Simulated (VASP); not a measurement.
## Run report: GeSi$_{3}$, geometry relaxation (part 3 of 4)

The same run, continued: GeSi$_{3}$ (P1, 8 atoms in the cell); Kohn-Sham DFT of a periodic cell, PBE, VASP PAW PBE potentials, recommended, no spin polarisation (VASP 6.6.1); cutoff 520 eV, 4×4×4 k-mesh, Gaussian smearing of 0.15 eV. The structure was built on a prototype by a generator; it need not be a known phase.

Geometry of the input (Å; fractional positions):
```
3.9574  2.1784  3.2870
-3.9650  2.3636  3.1653
0.1566  -4.4621  3.1697
Si 0.6205  0.1012  0.6185
Si 0.3627  0.3644  0.8746
Si 0.8631  0.3732  0.3799
Si 0.3818  0.8873  0.3781
Si 0.1283  0.6143  0.6073
Si 0.6090  0.6286  0.1163
Ge 0.8513  0.8885  0.9000
Ge 0.1301  0.1630  0.1352
```

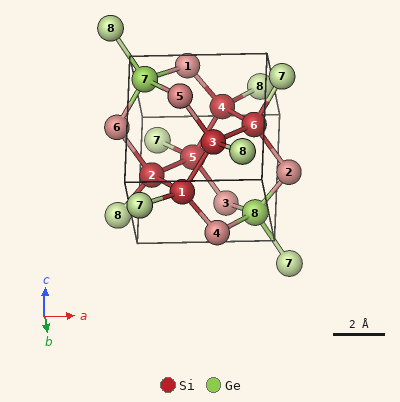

The input geometry (ball-and-stick view of the cell of the calculation, set on other vectors, seen at an oblique angle; neighbours outside the cell are drawn fainter; atoms are numbered from 1 in the order of the input). An atom can appear more than once, as a periodic image.

Parts of OUTCAR, continued
```
--------------------------------------- Ionic step        3  -------------------------------------------

 number of electron      52.0000016 magnetization

------------------------ aborting loop because EDIFF is reached ----------------------------------------

  FORCE on cell =-STRESS in cart. coord.  units (eV):
  Direction    XX          YY          ZZ          XY          YZ          ZX
  --------------------------------------------------------------------------------------
  -------------------------------------------------------------------------------------
  Total        0.4437466     -2.9661189     -2.0980452     -0.4243468     -1.8265504      0.0477566
  in kB        4.1227888    -27.5578061    -19.4926521     -3.9425480    -16.9702309      0.4437005
  external PRESSURE =     -14.3092231 kB  Pullay stress =       0.0000000 kB

 VOLUME and BASIS-vectors are now :
 -----------------------------------------------------------------------------
  energy-cutoff  :      520.00
  volume of cell :      172.45
      direct lattice vectors                 reciprocal lattice vectors
     3.909902217  2.311425725  3.270872170     0.127910907  0.072102933  0.101875057
    -3.890222749  2.339581403  3.228574759    -0.128505841  0.071249928  0.103261864
     0.032229023 -4.535319670  3.169445183    -0.001100984 -0.146989511  0.105189093

 POSITION                                       TOTAL-FORCE (eV/Angst)
 -----------------------------------------------------------------------------------
      2.02551     -1.13372      4.39022        -0.759832      0.484351     -0.079588
      0.02436     -2.16590      5.15606         0.049279     -0.219533      0.185814
      1.87011      1.12921      5.24198        -0.019013     -0.065350      0.209752
     -1.96070      1.22842      5.23459         0.374469     -0.597046     -0.136051
     -1.89961     -1.05439      4.36407        -0.910964     -0.088370      0.244024
     -0.03175      2.30424      4.37992         0.025078      0.149970      0.166683
     -0.04220      0.03053      8.50725         1.329657      0.015604     -0.167755
     -0.06659      0.00408      1.32561        -0.088673      0.320374     -0.422880
 -----------------------------------------------------------------------------------
    total drift:                               -0.019008     -0.018763      0.001753

  FREE ENERGIE OF THE ION-ELECTRON SYSTEM (eV)
  ---------------------------------------------------
  free  energy   TOTEN  =       -41.2488078089 eV

  energy  without entropy=      -41.2460366706  energy(sigma->0) =      -41.24742224

[... ionic steps 4 to 15 ...]

--------------------------------------- Ionic step       16  -------------------------------------------

 number of electron      51.9999988 magnetization

------------------------ aborting loop because EDIFF is reached ----------------------------------------

  FORCE on cell =-STRESS in cart. coord.  units (eV):
  Direction    XX          YY          ZZ          XY          YZ          ZX
  --------------------------------------------------------------------------------------
  -------------------------------------------------------------------------------------
  Total       -0.0777436     -0.1017416      0.0194083     -0.1122864      0.0412036      0.1133841
  in kB       -0.7342288     -0.9608710      0.1832966     -1.0604585      0.3891359      1.0708253
  external PRESSURE =      -0.5039344 kB  Pullay stress =       0.0000000 kB

 VOLUME and BASIS-vectors are now :
 -----------------------------------------------------------------------------
  energy-cutoff  :      520.00
  volume of cell :      169.65
      direct lattice vectors                 reciprocal lattice vectors
     3.915444921  2.261699611  3.189361370     0.127725246  0.073676612  0.104492540
    -3.917108126  2.258895625  3.195307756    -0.127619540  0.073845341  0.104306555
    -0.005315645 -4.522405920  3.195199261     0.000131992 -0.147389847  0.104357806

 POSITION                                       TOTAL-FORCE (eV/Angst)
 -----------------------------------------------------------------------------------
      1.89497     -1.13586      4.37080         0.037611     -0.013649     -0.037971
     -0.03865     -2.24086      5.18845        -0.084084     -0.043859      0.007415
      1.89498      1.09389      5.17756         0.003959      0.076279      0.065643
     -1.97227      1.10085      5.18751         0.024838     -0.041719      0.002723
     -1.97725     -1.13342      4.36911        -0.044944     -0.016179     -0.004052
     -0.03856      2.21874      4.36856         0.012893      0.028851      0.037058
     -0.04507     -0.01621      8.35621         0.079680     -0.017484     -0.076161
     -0.03579     -0.01355      1.22932        -0.029953      0.027760      0.005345
 -----------------------------------------------------------------------------------
    total drift:                               -0.058040     -0.018720      0.002246

  FREE ENERGIE OF THE ION-ELECTRON SYSTEM (eV)
  ---------------------------------------------------
  free  energy   TOTEN  =       -41.4611107007 eV

  energy  without entropy=      -41.4605332952  energy(sigma->0) =      -41.46082200

--------------------------------------- Ionic step       17  -------------------------------------------

 number of electron      51.9999990 magnetization

------------------------ aborting loop because EDIFF is reached ----------------------------------------

  FORCE on cell =-STRESS in cart. coord.  units (eV):
  Direction    XX          YY          ZZ          XY          YZ          ZX
  --------------------------------------------------------------------------------------
  -------------------------------------------------------------------------------------
  Total       -0.1925475     -0.1973817     -0.1464396     -0.0367595      0.0251308      0.0430485
  in kB       -1.8192577     -1.8649322     -1.3836133     -0.3473171      0.2374445      0.4067373
  external PRESSURE =      -1.6892677 kB  Pullay stress =       0.0000000 kB

 VOLUME and BASIS-vectors are now :
 -----------------------------------------------------------------------------
  energy-cutoff  :      520.00
  volume of cell :      169.57
      direct lattice vectors                 reciprocal lattice vectors
     3.915154279  2.259983552  3.192147934     0.127734534  0.073732498  0.104401602
    -3.915659207  2.260536626  3.194298589    -0.127666786  0.073791870  0.104339385
    -0.001829004 -4.520174238  3.194561749     0.000018252 -0.147462577  0.104378477

 POSITION                                       TOTAL-FORCE (eV/Angst)
 -----------------------------------------------------------------------------------
      1.89700     -1.13506      4.37114         0.025064     -0.009041     -0.012239
     -0.03879     -2.24117      5.19002        -0.045686     -0.016877      0.005630
      1.89703      1.09681      5.18155         0.006837      0.037654      0.031289
     -1.96915      1.10056      5.18795         0.005316     -0.020549      0.002252
     -1.97516     -1.13194      4.36817        -0.012522     -0.002784     -0.002271
     -0.03621      2.21978      4.37172         0.003322      0.011595      0.017554
     -0.03896     -0.01416      8.35326         0.020007     -0.006709     -0.030498
     -0.03475     -0.01247      1.22809        -0.002337      0.006710     -0.011716
 -----------------------------------------------------------------------------------
    total drift:                               -0.066616     -0.020300      0.006595

  FREE ENERGIE OF THE ION-ELECTRON SYSTEM (eV)
  ---------------------------------------------------
  free  energy   TOTEN  =       -41.4625318766 eV

  energy  without entropy=      -41.4619513725  energy(sigma->0) =      -41.46224162

--------------------------------------- Ionic step       18  -------------------------------------------

 number of electron      51.9999991 magnetization

 Free energy of the ion-electron system (eV)
  ---------------------------------------------------
  ext. energy  EPLUGINS =         0.00000000
  ---------------------------------------------------
  free energy    TOTEN  =       -41.46284767 eV

  energy without entropy =      -41.46226437  energy(sigma->0) =      -41.46255602

 E-fermi :   5.5788     XC(G=0):  -9.4514     alpha+bet :-11.2701

 val. band max:        5.3475209156   @ k =   0.0000   0.0000   0.0000
 cond. band min:       5.7846139103   @ k =   0.0000   0.0000   0.0000
 fundamental gap:      0.4370929947
 Fermi energy:         5.5787604891

 k-point     1 :       0.0000    0.0000    0.0000
  band No.  band energies     occupation
      1     -18.9763      2.00000
      2     -18.8924      2.00000
      3     -18.8922      2.00000
      4     -18.8530      2.00000
      5     -18.8527      2.00000
      6     -18.8373      2.00000
      7     -18.8373      2.00000
      8     -18.8007      2.00000
      9     -18.8007      2.00000
     10     -18.7524      2.00000
     11      -6.6599      2.00000
     12      -3.0204      2.00000
     13      -2.9584      2.00000
     14      -2.4841      2.00000
     15      -2.4831      2.00000
     16      -2.4826      2.00000
     17      -2.4802      2.00000
     18       2.4374      2.00000
     19       2.4733      2.00000
     20       2.4737      2.00000
     21       2.5419      2.00000
     22       2.5441      2.00000
     23       2.5678      2.00000
     24       5.3305      1.98073
     25       5.3337      1.97912
     26       5.3475      1.97075
     27       5.7846      0.05228
     28       5.8368      0.01499
     29       6.2602      0.00000
     30       6.2610      0.00000
     31       6.3058      0.00000

 k-point     2 :       0.2500    0.0000    0.0000
  band No.  band energies     occupation
      1     -18.9763      2.00000
      2     -18.8923      2.00000
      3     -18.8922      2.00000
      4     -18.8529      2.00000
      5     -18.8528      2.00000
      6     -18.8375      2.00000
      7     -18.8371      2.00000
      8     -18.8007      2.00000
      9     -18.8006      2.00000
     10     -18.7525      2.00000
     11      -6.4004      2.00000
     12      -4.3678      2.00000
     13      -2.7946      2.00000
     14      -2.7146      2.00000
     15      -2.4177      2.00000
     16      -2.4171      2.00000
     17      -0.6226      2.00000
     18       1.9849      2.00000
     19       1.9884      2.00000
     20       1.9907      2.00000
     21       1.9928      2.00000
     22       2.7501      2.00000
     23       2.7568      2.00000
     24       3.7962      2.00000
     25       4.5506      2.00000
     26       4.5712      2.00000
     27       5.9576      0.00035
     28       6.7930      0.00000
     29       7.2395      0.00000
     30       7.2574      0.00000
     31       7.4181      0.00000

 k-point     3 :       0.5000    0.0000    0.0000
  band No.  band energies     occupation
      1     -18.9762      2.00000
      2     -18.8923      2.00000
      3     -18.8923      2.00000
      4     -18.8531      2.00000
      5     -18.8527      2.00000
      6     -18.8377      2.00000
      7     -18.8370      2.00000
      8     -18.8006      2.00000
      9     -18.8006      2.00000
     10     -18.7526      2.00000
     11      -5.7280      2.00000
     12      -5.5127      2.00000
     13      -2.7213      2.00000
     14      -2.6554      2.00000
     15      -2.3471      2.00000
     16      -2.3463      2.00000
     17       1.3744      2.00000
     18       1.4855      2.00000
     19       1.5919      2.00000
     20       1.6088      2.00000
     21       1.6094      2.00000
     22       1.8234      2.00000
     23       3.3298      2.00000
     24       3.4429      2.00000
     25       3.5025      2.00000
     26       3.6288      2.00000
     27       6.3288      0.00000
     28       6.5935      0.00000
     29       8.3660      0.00000
     30       8.4014      0.00000
     31       9.5835      0.00000

 k-point     4 :       0.0000    0.2500   -0.0000
  band No.  band energies     occupation
      1     -18.9763      2.00000
      2     -18.8924      2.00000
      3     -18.8921      2.00000
      4     -18.8531      2.00000
      5     -18.8526      2.00000
      6     -18.8374      2.00000
      7     -18.8372      2.00000
      8     -18.8007      2.00000
      9     -18.8006      2.00000
     10     -18.7525      2.00000
     11      -6.4004      2.00000
     12      -4.3684      2.00000
     13      -2.7930      2.00000
     14      -2.7162      2.00000
     15      -2.4182      2.00000
     16      -2.4151      2.00000
     17      -0.6238      2.00000
     18       1.9844      2.00000
     19       1.9878      2.00000
     20       1.9905      2.00000
     21       1.9931      2.00000
     22       2.7506      2.00000
     23       2.7588      2.00000
     24       3.7953      2.00000
     25       4.5511      2.00000
     26       4.5720      2.00000
     27       5.9593      0.00033
     28       6.7935      0.00000
     29       7.2383      0.00000
     30       7.2562      0.00000
     31       7.4193      0.00000

 k-point     5 :       0.2500    0.2500   -0.0000
  band No.  band energies     occupation
      1     -18.9762      2.00000
      2     -18.8924      2.00000
      3     -18.8922      2.00000
      4     -18.8530      2.00000
      5     -18.8528      2.00000
      6     -18.8375      2.00000
      7     -18.8372      2.00000
      8     -18.8006      2.00000
      9     -18.8006      2.00000
     10     -18.7526      2.00000
     11      -6.1455      2.00000
     12      -4.3502      2.00000
     13      -3.9811      2.00000
     14      -3.0863      2.00000
     15      -2.0740      2.00000
     16      -1.0249      2.00000
     17      -0.6627      2.00000
     18       1.1552      2.00000
     19       1.9972      2.00000
     20       2.0648      2.00000
     21       2.4928      2.00000
     22       2.5318      2.00000
     23       2.7402      2.00000
     24       2.9295      2.00000
     25       3.7558      2.00000
     26       5.0334      2.00000
     27       6.5400      0.00000
     28       7.2169      0.00000
     29       7.3490      0.00000
     30       7.7864      0.00000
     31       8.0425      0.00000

 [... the levels of 18 k-points are left out ...]

 k-point    24 :       0.2500   -0.2500    0.2500
  band No.  band energies     occupation
      1     -18.9761      2.00000
      2     -18.8923      2.00000
      3     -18.8921      2.00000
      4     -18.8531      2.00000
      5     -18.8528      2.00000
      6     -18.8374      2.00000
      7     -18.8373      2.00000
      8     -18.8006      2.00000
      9     -18.8005      2.00000
     10     -18.7527      2.00000
     11      -5.9062      2.00000
     12      -4.2167      2.00000
     13      -4.0606      2.00000
     14      -3.8689      2.00000
     15      -1.3968      2.00000
     16      -1.1876      2.00000
     17      -1.0214      2.00000
     18       1.2872      2.00000
     19       1.8251      2.00000
     20       1.8641      2.00000
     21       1.8789      2.00000
     22       3.0974      2.00000
     23       3.1476      2.00000
     24       3.1747      2.00000
     25       4.5819      2.00000
     26       4.6101      2.00000
     27       6.7082      0.00000
     28       6.8618      0.00000
     29       6.9665      0.00000
     30       6.9925      0.00000
     31       8.8527      0.00000

 [... further k-points ...]

------------------------ aborting loop because EDIFF is reached ----------------------------------------

  FORCE on cell =-STRESS in cart. coord.  units (eV):
  Direction    XX          YY          ZZ          XY          YZ          ZX
  --------------------------------------------------------------------------------------
  -------------------------------------------------------------------------------------
  Total       -0.1262345     -0.1079598     -0.1178594      0.0146419      0.0140838      0.0078815
  in kB       -1.1929761     -1.0202713     -1.1138277      0.1383729      0.1330990      0.0744838
  external PRESSURE =      -1.1090250 kB  Pullay stress =       0.0000000 kB

 VOLUME and BASIS-vectors are now :
 -----------------------------------------------------------------------------
  energy-cutoff  :      520.00
  volume of cell :      169.53
      direct lattice vectors                 reciprocal lattice vectors
     3.915005177  2.259103202  3.193577462     0.127739353  0.073761202  0.104354946
    -3.914915902  2.261378472  3.193780879    -0.127691062  0.073764403  0.104356250
    -0.000040332 -4.519029369  3.194234700    -0.000040150 -0.147499948  0.104389136

 POSITION                                       TOTAL-FORCE (eV/Angst)
 -----------------------------------------------------------------------------------
      1.89804     -1.13466      4.37132         0.016090     -0.010202      0.002822
     -0.03886     -2.24132      5.19082        -0.024299      0.001557      0.004259
      1.89808      1.09832      5.18359         0.014388      0.018100      0.011782
     -1.96755      1.10041      5.18818        -0.002315     -0.003709      0.002695
     -1.97409     -1.13119      4.36769         0.005375      0.005453     -0.002055
     -0.03501      2.22032      4.37335        -0.009970     -0.003621      0.000078
     -0.03583     -0.01310      8.35175        -0.006768     -0.003798     -0.004179
     -0.03421     -0.01191      1.22746         0.007500     -0.003780     -0.015401
 -----------------------------------------------------------------------------------
    total drift:                               -0.071811     -0.018254     -0.003998

  FREE ENERGIE OF THE ION-ELECTRON SYSTEM (eV)
  ---------------------------------------------------
  free  energy   TOTEN  =       -41.4628476691 eV

  energy  without entropy=      -41.4622643713  energy(sigma->0) =      -41.46255602

 reached required accuracy - stopping structural energy minimisation
```

(Continued in part 4 of 4.)

The PBE cell relaxation behind this (8 atoms in its input) took 2.6 min (wall time) on 2 MPI ranks of Intel Xeon 6975P-C (Granite Rapids). Command: `mpirun -np 2 vasp_std > vasp.out`. The host was shared with other jobs, which can slow a run.

A second look at the settings:

The output of the VASP run above holds a warning:

```
You have a (more or less) 'small supercell' and for smaller cells
it is recommended to use the reciprocal-space projection scheme!
The real-space optimization is not efficient for small cells and it
is also less accurate ...
Therefore, set LREAL=.FALSE. in the INCAR file.
```

LREAL = Auto evaluates the projectors on a real-space grid. That approximation is meant to save time in large cells, and LREAL = .FALSE. avoids its error.

So the calculation was run again with this line in the INCAR, all else as before:

```
LREAL = .FALSE.
```

The warning no longer appears.

|  | first run | second run |
| --- | --- | --- |
| energy per atom, σ → 0 (eV) | -5.1828 | -5.1827 |
| relaxed volume per atom (Å³) | 21.19 | 21.15 |

Here the values hardly move, which could only be known by checking.

Both runs used VASP 6.6.1, the later one in a build with local bug fixes. The second took 8.7 min on one core of an Intel Xeon 6975P-C, on a shared host.
